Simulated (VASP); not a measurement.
# BAs: structure and properties in VASP, part 2 of 2

Aim: relax BAs with r2SCAN + rVV10, compute its properties on that cell and hold them against experiment. The start is a cell from a database of measured crystal structures.

VASP 6.6.1, plane waves and PAW; the level of theory is named at each step.

So far. Step 7 (Elastic constants (r2SCAN + rVV10)): B/G is 1.06, which by Pugh's rule of thumb (1.75) points to a brittle solid. The Zener ratio 2C44/(C11 - C12) is 1.43, where 1 means isotropic. With the density of 5.21 g/cm³ the Hill moduli give sound speeds of 7.92 km/s (longitudinal) and 5.12 km/s (transverse), and from their mean a Debye temperature of 700 K. The relaxed cell has a = 4.780 Å (conventional setting).

## (9) Independent-particle dielectric function (r2SCAN + rVV10)

LOPTICS sums transitions from filled to empty bands. The mesh is finer than in the run before. NBANDS is raised for it.

INCAR reads:

```
SYSTEM = BAs
PREC = Accurate
ENCUT = 420
EDIFF = 1E-06
NELM = 100
ISMEAR = 0
SIGMA = 0.05
LREAL = .FALSE.
ALGO = Normal
METAGGA = R2SCAN
LUSE_VDW = .TRUE.
IVDW_NL = 2
BPARAM = 11.95
CPARAM = 0.0093
LASPH = .TRUE.
NBANDS = 20
LORBIT = 11
LWAVE = .FALSE.
LCHARG = .FALSE.
KPAR = 2
LOPTICS = .TRUE.
NEDOS = 1500
CSHIFT = 0.1
```

POSCAR reads:

```
BAs
1.0
    0.0000000000      2.3898420644      2.3898420644
    2.3898420644      0.0000000000      2.3898420644
    2.3898420644      2.3898420644      0.0000000000
B As
1 1
Direct
    0.0000000000      0.0000000000      0.0000000000
    0.2500000000      0.2500000000      0.2500000000
```

KPOINTS reads:

```
Automatic mesh
0
Gamma
10 10 10
0 0 0
```

Potentials, in the order of the species: B and As (PBE family, release 64).

On the command line:

```sh
> mpirun -np 2 vasp_std
```

The job ended after 22 s (2 MPI ranks of Intel Xeon 6975P-C (Granite Rapids), shared host; peak memory 0.44 GiB; 42 s of CPU time).

These are independent-particle spectra without excitons or local fields, and fine structure depends on the mesh and on CSHIFT.

This step gave:

```yaml
scf_cycles: 12
bands: 20
irreducible_k_points: 47
fermi_energy: 6.219 eV
pressure: 0.004393 GPa
```

The imaginary dielectric function, xx has structure finer than the step of the table below, so its rows give means over 1 eV, whole bins alone (the curve runs from 0 to 25.0 eV). Peaks (eV: height): 4.8: 15.8, 5.9: 43.8, 7.4: 23.0.

Imaginary dielectric function, xx against photon energy; means over each step:

| photon energy (eV) | imaginary dielectric function, xx |
| --- | --- |
| 1 | 0.0566 |
| 2 | 0.152 |
| 3 | 0.758 |
| 4 | 6.48 |
| 5 | 13.2 |
| 6 | 22.7 |
| 7 | 15.5 |
| 8 | 9.26 |
| 9 | 2.93 |
| 10 | 2.66 |
| 11 | 2.64 |
| 12 | 1.41 |
| 13 | 1.28 |
| 14 | 1.01 |
| 15 | 0.834 |
| 16 | 0.662 |
| 17 | 0.521 |
| 18 | 0.411 |
| 19 | 0.380 |
| 20 | 0.369 |
| 21 | 0.240 |
| 22 | 0.231 |
| 23 | 0.119 |
| 24 | 0.124 |

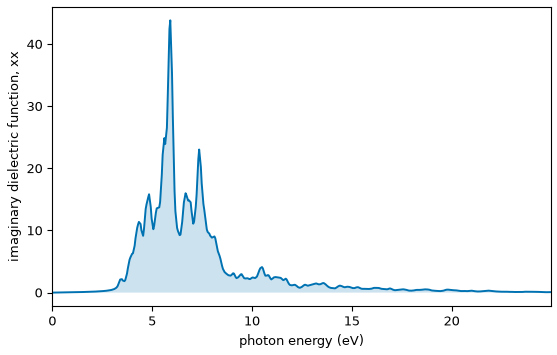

Imaginary dielectric function, xx, plotted against photon energy.

The real dielectric function, xx by photon energy:

| photon energy (eV) | real dielectric function, xx |
| --- | --- |
| 0 | 9.41 |
| 2 | 10.6 |
| 4 | 17.9 |
| 6 | -14.6 |
| 8 | -8.01 |
| 10 | -2.55 |
| 12 | -2.52 |
| 14 | -1.45 |
| 16 | -0.669 |
| 18 | -0.397 |
| 20 | -0.234 |
| 22 | -0.0755 |
| 24 | 0.181 |

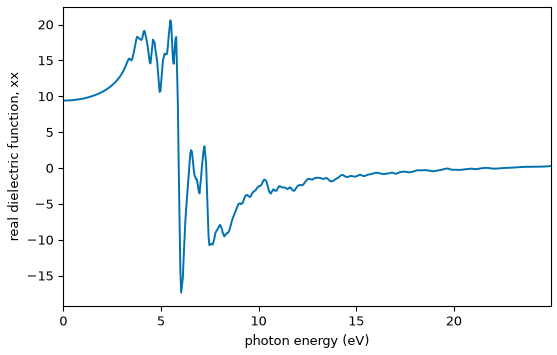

Real dielectric function, xx against photon energy.

Its static limit, 9.41, stands beside 9.08 from the response with local fields; local fields, the finite band count and the meshes make the difference. The mean of ε2 over directions passes 5 % of its top at 3.74 eV, against a least direct gap of 3.44 eV on this mesh, so the first direct transitions are weak, forbidden or few. The indirect gap (1.33 eV in the band run) doesn't show, since phonons are left out.

## (10) Band structure (r2SCAN + rVV10 + SOC)

This step: r2SCAN with rVV10, spin-orbit coupling; plane waves and PAW (B, As) (VASP 6.6.1).

The mesh alone shows little of the dispersion and can miss band extrema, so KPOINTS_OPT adds a path through the symmetry points after the self-consistent cycle. Spin-orbit coupling needs spinors and the noncollinear program, where each band holds one electron.

Changes to INCAR since step 9:

```diff
@@ -15,3 +15,7 @@
 LASPH = .TRUE.
+LNONCOLLINEAR = .TRUE.
+MAGMOM = 0 0 0 0 0 0
 NBANDS = 20
+GGA_COMPAT = .FALSE.
+LSORBIT = .TRUE.
 LORBIT = 11
@@ -20,4 +24 @@
 KPAR = 2
-LOPTICS = .TRUE.
-NEDOS = 1500
-CSHIFT = 0.1
```

POSCAR is that of step 9.

KPOINTS reads:

```
Automatic mesh
0
Gamma
6 6 6
0 0 0
```

KPOINTS_OPT reads:

```
Line mode
16
Line-mode
Reciprocal
  0.00000000   0.00000000   0.00000000 GAMMA
  0.50000000   0.00000000   0.50000000 X

  0.50000000   0.00000000   0.50000000 X
  0.50000000   0.25000000   0.75000000 W

  0.50000000   0.25000000   0.75000000 W
  0.37500000   0.37500000   0.75000000 K

  0.37500000   0.37500000   0.75000000 K
  0.00000000   0.00000000   0.00000000 GAMMA

  0.00000000   0.00000000   0.00000000 GAMMA
  0.50000000   0.50000000   0.50000000 L

  0.50000000   0.50000000   0.50000000 L
  0.62500000   0.25000000   0.62500000 U

  0.62500000   0.25000000   0.62500000 U
  0.50000000   0.25000000   0.75000000 W

  0.50000000   0.25000000   0.75000000 W
  0.50000000   0.50000000   0.50000000 L

  0.50000000   0.50000000   0.50000000 L
  0.37500000   0.37500000   0.75000000 K

  0.62500000   0.25000000   0.62500000 U
  0.50000000   0.00000000   0.50000000 X
```

On the command line:

```sh
> mpirun -np 2 vasp_ncl
```

The job ended after 82 s (2 MPI ranks; peak memory 0.58 GiB).

Numbers from this step:

```yaml
irreducible_k_points: 22
free_energy_toten: -22.13 eV
fermi_energy: 6.293 eV
pressure: 0.05162 GPa
least_gap_on_mesh_and_path: 1.266 eV
least_direct_gap_on_mesh_and_path: 3.234 eV
conduction_bottom_at_k: 0.4, 0, 0.4
```

On-site spin-orbit energy by atom:

| atom | on-site spin-orbit energy (eV) |
| --- | --- |
| B1 | 0.0000 |
| As2 | -0.0204 |

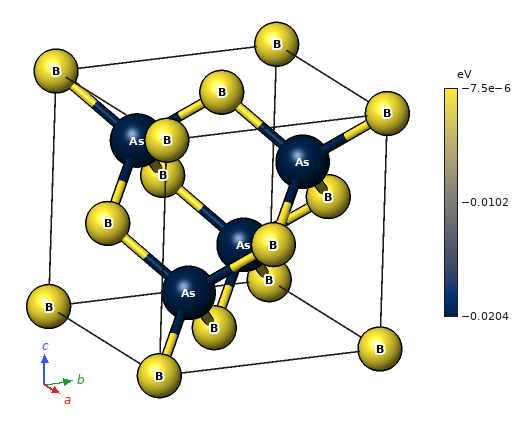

Atoms coloured by on-site spin-orbit energy. Bonds to atoms that aren't drawn are left out. Some periodic images of atoms are drawn too.

Electronic bands along the path, in eV, zero at the valence-band top; v1 is the highest filled band, c1 the lowest empty one:

| point | v4 | v3 | v2 | v1 | c1 | c2 | c3 | c4 |
| --- | --- | --- | --- | --- | --- | --- | --- | --- |
| Γ | 0.00 | 0.00 | 0.00 | 0.00 | 3.23 | 3.23 | 3.44 | 3.44 |
| X | -4.44 | -4.44 | -4.31 | -4.31 | 1.51 | 1.51 | 1.58 | 1.58 |
| W | -5.89 | -5.75 | -5.51 | -5.50 | 5.58 | 5.58 | 6.38 | 6.38 |
| K | -6.34 | -6.25 | -3.76 | -3.75 | 2.17 | 2.18 | 5.85 | 5.89 |
| Γ | 0.00 | 0.00 | 0.00 | 0.00 | 3.23 | 3.23 | 3.44 | 3.44 |
| L | -2.08 | -2.08 | -1.93 | -1.93 | 2.88 | 2.88 | 4.93 | 4.93 |
| U | -6.34 | -6.25 | -3.76 | -3.75 | 2.17 | 2.18 | 5.85 | 5.89 |
| W | -5.89 | -5.75 | -5.51 | -5.50 | 5.58 | 5.58 | 6.38 | 6.38 |
| L | -2.08 | -2.08 | -1.93 | -1.93 | 2.88 | 2.88 | 4.93 | 4.93 |
| K | -6.34 | -6.25 | -3.76 | -3.75 | 2.17 | 2.18 | 5.85 | 5.89 |
| jump to U | -6.34 | -6.25 | -3.76 | -3.75 | 2.17 | 2.18 | 5.85 | 5.89 |
| X | -4.44 | -4.44 | -4.31 | -4.31 | 1.51 | 1.51 | 1.58 | 1.58 |

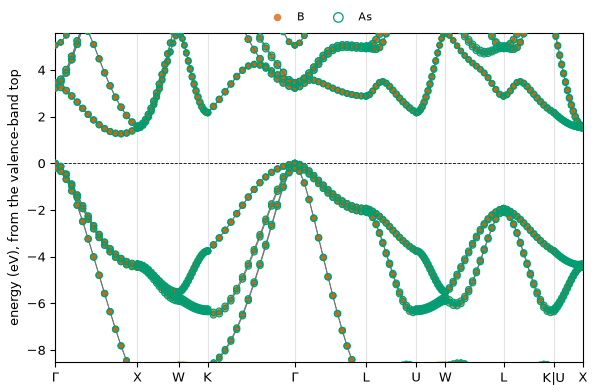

Electronic bands along the path; dots are coloured as in the legend, and their area grows with the weight.

The gap moves by -0.07 eV against r2SCAN with rVV10, which ran on another mesh.

## (11) A semilocal run for the hybrid's start

This step: r2SCAN; plane waves and PAW (B, As) (VASP 6.6.1).

A hybrid converges badly from random orbitals, so a cheap semilocal run writes a WAVECAR on the same mesh first.

INCAR reads:

```
SYSTEM = BAs
PREC = Accurate
ENCUT = 420
EDIFF = 1E-05
NELM = 100
ISMEAR = 0
SIGMA = 0.05
LREAL = .FALSE.
ALGO = Normal
METAGGA = R2SCAN
LASPH = .TRUE.
NBANDS = 10
LORBIT = 11
LWAVE = .TRUE.
LCHARG = .FALSE.
KPAR = 2
```

POSCAR is that of step 10.

KPOINTS reads:

```
Automatic mesh
0
Gamma
5 5 5
0 0 0
```

On the command line:

```sh
> mpirun -np 2 vasp_std
```

The job ended after 4.2 s (2 MPI ranks; peak memory 0.25 GiB; 6.9 s of CPU time).

A gap read on the k-mesh alone can miss the band edges.

This step gave:

```yaml
scf_cycles: 11
bands: 10
irreducible_k_points: 10
free_energy_toten: -22.20 eV
fermi_energy: 6.302 eV
pressure: 0.8045 GPa
conduction_bottom_at_k: 0.4, 0.4, 0
gap_on_the_k_mesh: 1.366 eV
least_direct_gap_on_the_k_mesh: 3.439 eV
```

## (12) Bands along the symmetry lines (HSE06)

This step: HSE06; plane waves and PAW (B, As) (VASP 6.6.1).

HSE06 mixes in a quarter of exact exchange at short range, at far higher cost; in semiconductors this cures much of the gap error, while metals seldom gain.

INCAR reads:

```
SYSTEM = BAs
PREC = Accurate
ENCUT = 420
EDIFF = 1E-06
NELM = 100
ISMEAR = 0
SIGMA = 0.05
LREAL = .FALSE.
ALGO = Normal
LHFCALC = .TRUE.
AEXX = 0.25
GGA = PE
HFSCREEN = 0.2
LASPH = .TRUE.
NBANDS = 10
PRECFOCK = Fast
LORBIT = 11
LWAVE = .FALSE.
LCHARG = .FALSE.
KPAR = 2
```

POSCAR is that of step 11.

KPOINTS is that of step 11.

Changes to KPOINTS_OPT since step 10:

```diff
@@ -1,3 +1,3 @@
 Line mode
-16
+6
 Line-mode
```

The run starts from files that an earlier step left in the folder.

On the command line:

```sh
> mpirun -np 2 vasp_std
```

It took 55 s on 2 MPI ranks; peak memory 0.46 GiB; 1.8 min of CPU time.

The k-mesh is coarse for exact exchange; levels may shift by about 0.1 eV on a finer one.

This step gave:

```yaml
scf_cycles: 8
free_energy_toten: -13.24 eV
fermi_energy: 5.993 eV
least_gap_on_mesh_and_path: 1.867 eV
least_direct_gap_on_mesh_and_path: 4.137 eV
conduction_bottom_at_k: 0.4, 0, 0.4
```

The electronic bands at the labelled points (eV, zero at the valence-band top; v1 is the highest filled band, c1 the lowest empty one):

| point | v3 | v2 | v1 | c1 | c2 | c3 | c4 |
| --- | --- | --- | --- | --- | --- | --- | --- |
| Γ | 0.00 | 0.00 | 0.00 | 4.14 | 4.14 | 4.14 | 5.89 |
| X | -9.47 | -4.46 | -4.46 | 2.11 | 2.18 | 12.95 | 12.95 |
| W | -8.98 | -5.95 | -5.64 | 6.20 | 7.18 | 7.70 | 8.17 |
| K | -9.05 | -6.47 | -3.80 | 2.79 | 6.57 | 10.59 | 11.15 |
| Γ | 0.00 | 0.00 | 0.00 | 4.14 | 4.14 | 4.14 | 5.89 |
| L | -9.68 | -1.99 | -1.99 | 3.58 | 5.72 | 5.72 | 10.04 |
| U | -9.05 | -6.47 | -3.80 | 2.79 | 6.57 | 10.59 | 11.15 |
| W | -8.98 | -5.95 | -5.64 | 6.20 | 7.18 | 7.70 | 8.17 |
| L | -9.68 | -1.99 | -1.99 | 3.58 | 5.72 | 5.72 | 10.04 |
| K | -9.05 | -6.47 | -3.80 | 2.79 | 6.57 | 10.59 | 11.15 |
| jump to U | -9.05 | -6.47 | -3.80 | 2.79 | 6.57 | 10.59 | 11.15 |
| X | -9.47 | -4.46 | -4.46 | 2.11 | 2.18 | 12.95 | 12.95 |

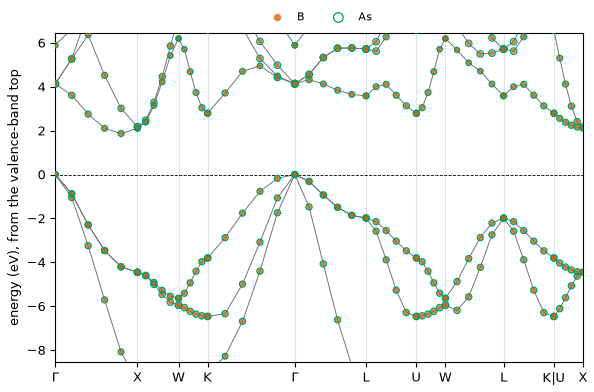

Electronic bands along the path; dots are coloured as in the legend, and their area grows with the weight.

The gap moves by +0.53 eV against r2SCAN with rVV10, which ran on another mesh.

## (13) Band structure (TB-mBJ)

This step: TB-mBJ; plane waves and PAW (B, As) (VASP 6.6.1).

Levels along the symmetry lines show where the bands peak and cross; KPOINTS_OPT computes them in the converged potential. TB-mBJ is a local potential fitted to gaps: it costs far less than a hybrid but gives no energy.

INCAR reads:

```
SYSTEM = BAs
PREC = Accurate
ENCUT = 420
EDIFF = 1E-06
NELM = 150
ISMEAR = 0
SIGMA = 0.05
LREAL = .FALSE.
ALGO = Normal
METAGGA = MBJ
LASPH = .TRUE.
NBANDS = 16
LORBIT = 11
LWAVE = .FALSE.
LCHARG = .FALSE.
KPAR = 2
```

POSCAR is that of step 12.

KPOINTS reads:

```
Automatic mesh
0
Gamma
7 7 7
0 0 0
```

Changes to KPOINTS_OPT since step 12:

```diff
@@ -1,3 +1,3 @@
 Line mode
-6
+16
 Line-mode
```

On the command line:

```sh
> mpirun -np 2 vasp_std
```

It took 12 s on 2 MPI ranks; peak memory 0.27 GiB; 22 s of CPU time.

This functional is a potential without an energy, so its energies, forces and stress mean nothing and are not read.

Numbers from this step:

| Property | Result |
| --- | --- |
| SCF cycles | 29 |
| bands | 16 |
| irreducible k-points | 20 |
| Fermi energy | 6.216 eV |
| least gap on mesh and path | 1.759 eV |
| least direct gap on mesh and path | 3.792 eV |

The electronic bands at the labelled points (eV, zero at the valence-band top; v1 is the highest filled band, c1 the lowest empty one):

| point | v3 | v2 | v1 | c1 | c2 | c3 | c4 |
| --- | --- | --- | --- | --- | --- | --- | --- |
| Γ | 0.00 | 0.00 | 0.00 | 3.79 | 3.79 | 3.79 | 5.54 |
| X | -8.55 | -3.93 | -3.93 | 1.95 | 2.15 | 12.38 | 12.38 |
| W | -8.15 | -5.21 | -4.94 | 5.82 | 6.77 | 7.28 | 7.55 |
| K | -8.19 | -5.66 | -3.35 | 2.64 | 6.18 | 9.97 | 10.65 |
| Γ | 0.00 | 0.00 | 0.00 | 3.79 | 3.79 | 3.79 | 5.54 |
| L | -8.61 | -1.74 | -1.74 | 3.26 | 5.28 | 5.28 | 9.98 |
| U | -8.19 | -5.66 | -3.35 | 2.64 | 6.18 | 9.97 | 10.65 |
| W | -8.15 | -5.21 | -4.94 | 5.82 | 6.77 | 7.28 | 7.55 |
| L | -8.61 | -1.74 | -1.74 | 3.26 | 5.28 | 5.28 | 9.98 |
| K | -8.19 | -5.66 | -3.35 | 2.64 | 6.18 | 9.97 | 10.65 |
| jump to U | -8.19 | -5.66 | -3.35 | 2.64 | 6.18 | 9.97 | 10.65 |
| X | -8.55 | -3.93 | -3.93 | 1.95 | 2.15 | 12.38 | 12.38 |

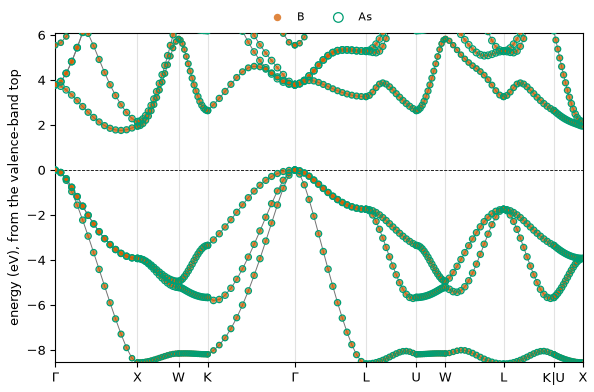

Electronic bands along the path; dots are coloured as in the legend, and their area grows with the weight.

The gap moves by +0.42 eV against r2SCAN with rVV10.

## (14) Outcome

```yaml
relaxed_volume: 13.65 Å³/atom
relaxed_conventional_cell_a_b_c: 4.780, 4.780, 4.780 Å
space_group_after_relaxing_within_0p02_a: F-43m (No. 216)
band_gap: 1.33 eV, indirect (least direct gap of that run 3.43 eV)
gap_among_the_points_of_the_dos_mesh_alone_an_upper_bound: 1.34 eV
highest_zone_centre_mode: 703 cm⁻¹
bulk_modulus_hill: 145 GPa
shear_modulus_hill: 137 GPa
debye_temperature_from_the_elastic_constants: 700 K
static_dielectric_constant_from_modes_and_born_charges_mean: 9.15
lo_mode_by_the_lyddane_sachs_teller_relation: 705 cm⁻¹
electronic_dielectric_constant_mean: 9.08
strongest_peak_of_eps_2_mean_over_directions: 5.91 eV
eps_1_at_zero_frequency_no_local_fields_mean: 9.41
band_gap_r2scan_rvv10_soc: 1.27 eV, indirect (least direct gap of that run 3.23 eV)
band_gap_hse06: 1.87 eV, indirect (least direct gap of that run 4.14 eV)
band_gap_tb_mbj: 1.76 eV, indirect (least direct gap of that run 3.79 eV)
```

In words: With r2SCAN + rVV10, BAs relaxes to 13.65 Å³/atom in space group F-43m (held by the symmetry of the run) and has an indirect gap of 1.33 eV (1.87 eV with HSE06). Against the listed cell the volume lies +0.2 %. Response to an electric field (r2SCAN + rVV10): Mean Born effective charge: B1 -0.4060, As2 0.4060 e. Band structure (r2SCAN + rVV10 + SOC): On this path the gap is indirect, 1.27 eV, with the valence top at Γ and the conduction bottom between Γ and X. The least direct gap is 3.23 eV. Bands along the symmetry lines (HSE06): On this path the gap is indirect, 1.87 eV, with the valence top at Γ and the conduction bottom between Γ and X. The least direct gap is 4.14 eV. Band structure (TB-mBJ): The path shows an indirect gap of 1.76 eV (valence top at Γ, conduction bottom between Γ and X). The least direct gap is 3.79 eV. The other levels ran on the cell relaxed with r2SCAN + rVV10, and without spin-orbit coupling unless named. Measured elastic constants soften with temperature, which the static lattice leaves out. Spin-orbit coupling moves the gap of r2SCAN + rVV10 by -0.07 eV and its direct gap by -0.20 eV; the levels run without it lack a shift of about this size, which bears on their distance from experiment. Semilocal functionals usually underestimate gaps. Modes at Γ alone can't show that the crystal is stable at other wave vectors, and the LO-TO splitting is not included. No search among competing phases was made, and a listed structure need not be the one stable at ambient conditions. All values are for a static lattice at zero temperature.

Computed beside measured:

| quantity | measured | r2SCAN with rVV10 | r2SCAN with rVV10, spin-orbit coupling | HSE06 | TB-mBJ |
| --- | --- | --- | --- | --- | --- |
| lattice constant a (Å) | 4.7741 | 4.780 (+0.1 %) | - | - | - |
| band gap (direct gap) (eV) | 4.12 | 3.43 (-0.69 eV) | 3.23 (-0.89 eV) | 4.14 (+0.02 eV) | 3.79 (-0.33 eV) |
| elastic constant C12 (GPa) | 79.5 | 71 (-10.7 %) | - | - | - |
| elastic constant C44 (GPa) | 149 | 158 (+6.0 %) | - | - | - |
| bulk modulus (Hill mean of the elastic tensor) (GPa) | 148 | 145 (-2.4 %) | - | - | - |

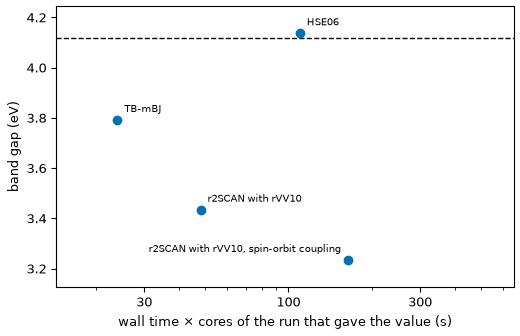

The band gap by level, against the cost of each run; the dashed line is the measured value.

Measured values from arxiv:1906.04101 (2019), arxiv:1911.04914 (2019) and arxiv:1911.11281 (2019).

How well it matches: The lattice constant a is off by +0.1 %: good agreement. For the band gap, of the levels listed nearest comes HSE06 (+0.02 eV, good agreement) and farthest r2SCAN with rVV10, spin-orbit coupling (-0.89 eV, a clear miss). An optical gap can lie under the band gap by the exciton's binding. Zero-point and thermal motion shift the measured gap. The elastic constant C12 is off by -10.7 %: fair agreement. The elastic constant C44 is off by +6.0 %: good agreement. The bulk modulus is off by -2.4 %: good agreement. The grades are ours: good and fair within 0.7 and 1.5 % for the lattice constant a and 5 and 12 % for the bulk modulus. Zero-point motion and thermal expansion (measured at up to 100 K) are not in the computed lattice constants and bulk modulus.

## A check: the field's strength, and how tightly its response was converged

The run discussed here is from an earlier part, so its input isn't shown above.

The log of the dielectric run of BAs at r2SCAN with rVV10 has this warning:

```text
 -----------------------------------------------------------------------------
|                                                                             |
|           W    W    AA    RRRRR   N    N  II  N    N   GGGG   !!!           |
|           W    W   A  A   R    R  NN   N  II  NN   N  G    G  !!!           |
|           W    W  A    A  R    R  N N  N  II  N N  N  G       !!!           |
|           W WW W  AAAAAA  RRRRR   N  N N  II  N  N N  G  GGG   !            |
|           WW  WW  A    A  R   R   N   NN  II  N   NN  G    G                |
|           W    W  A    A  R    R  N    N  II  N    N   GGGG   !!!           |
|                                                                             |
|     One or more components of EFIELD_PEAD are too large for comfort. In     |
|     all probability, you are too near to the onset of Zener tunneling.      |
|                                                                             |
|          e |E dot A_1| =  0.00000 > 1/10, E_g/N_1 =  0.02386                |
|          e |E dot A_2| =  0.02390 > 1/10, E_g/N_2 =  0.02386                |
|          e |E dot A_3| =  0.02390 > 1/10, E_g/N_3 =  0.02386                |
|                                                                             |
|     Possible SOLUTIONS:                                                     |
|      ) Choose a smaller electric field.                                     |
|      ) Use a less dense grid of k-points.                                   |
|                                                                             |
 -----------------------------------------------------------------------------
```

A finite field only has a stable state while its potential drop over the cells that the k mesh samples stays well below the gap. This field is past VASP's margin for that.

The rerun applies a weaker field. A weak field changes the energy so little that EDIFF has to be far tighter too. Changes to INCAR:

```diff
-EDIFF = 1E-07
+EDIFF = 1E-11
-NELM = 100
+NELM = 500
+EFIELD_PEAD = 0.002 0.002 0.002
```

Before and after:

| run | field (eV/Å) | ε∞ xx | Born charge xx of the first B (e) | Born charge xx of the first As (e) | wall time |
| --- | --- | --- | --- | --- | --- |
| first run | 0.01 | 9.082 | -0.406 | 0.406 | 2.3 min |
| tighter thresholds | 0.01 | 9.049 | -0.416 | 0.416 | 29 min |
| test | 0.004 | 9.049 | -0.416 | 0.416 | 15 min |
| rerun | 0.002 | 9.048 | -0.416 | 0.416 | 16 min |

The last two rows agree within 0.001 in ε∞ and 0.001 e, so these results are converged in this setting to about that. The warning on the field is gone from the rerun's log. The first run was on 2 MPI ranks of Intel Xeon 6975P-C (Granite Rapids), shared host. The new runs used another build of VASP 6.6.1, on 2 MPI ranks of AMD EPYC (Zen 4) in a virtual machine, shared host.

ε∞ xx goes from 9.082 to 9.048 (-0.4 %) and the Born charge xx of the first B goes from -0.406 to -0.416 e (+2.4 %). The second row already has most of that change, so it comes mainly from how the first run was converged. The other numbers above are still those of the first settings.

[Lines on the potential files, build, host, timing and source positions are cut from VASP's logs without a mark.]

[Logs are printed without paths, hosts, clocks, repeated set-up lines and the standing remarks that a program may print on its own settings, such as how far it seeks lower states.]

[Hosts, paths, dates, database ids (printed as entryN), source tags and the programs' standing remarks are cut or masked in the printed files.]

[A measured line is paired with the nearest computed mode of its activity, which favours agreement.]
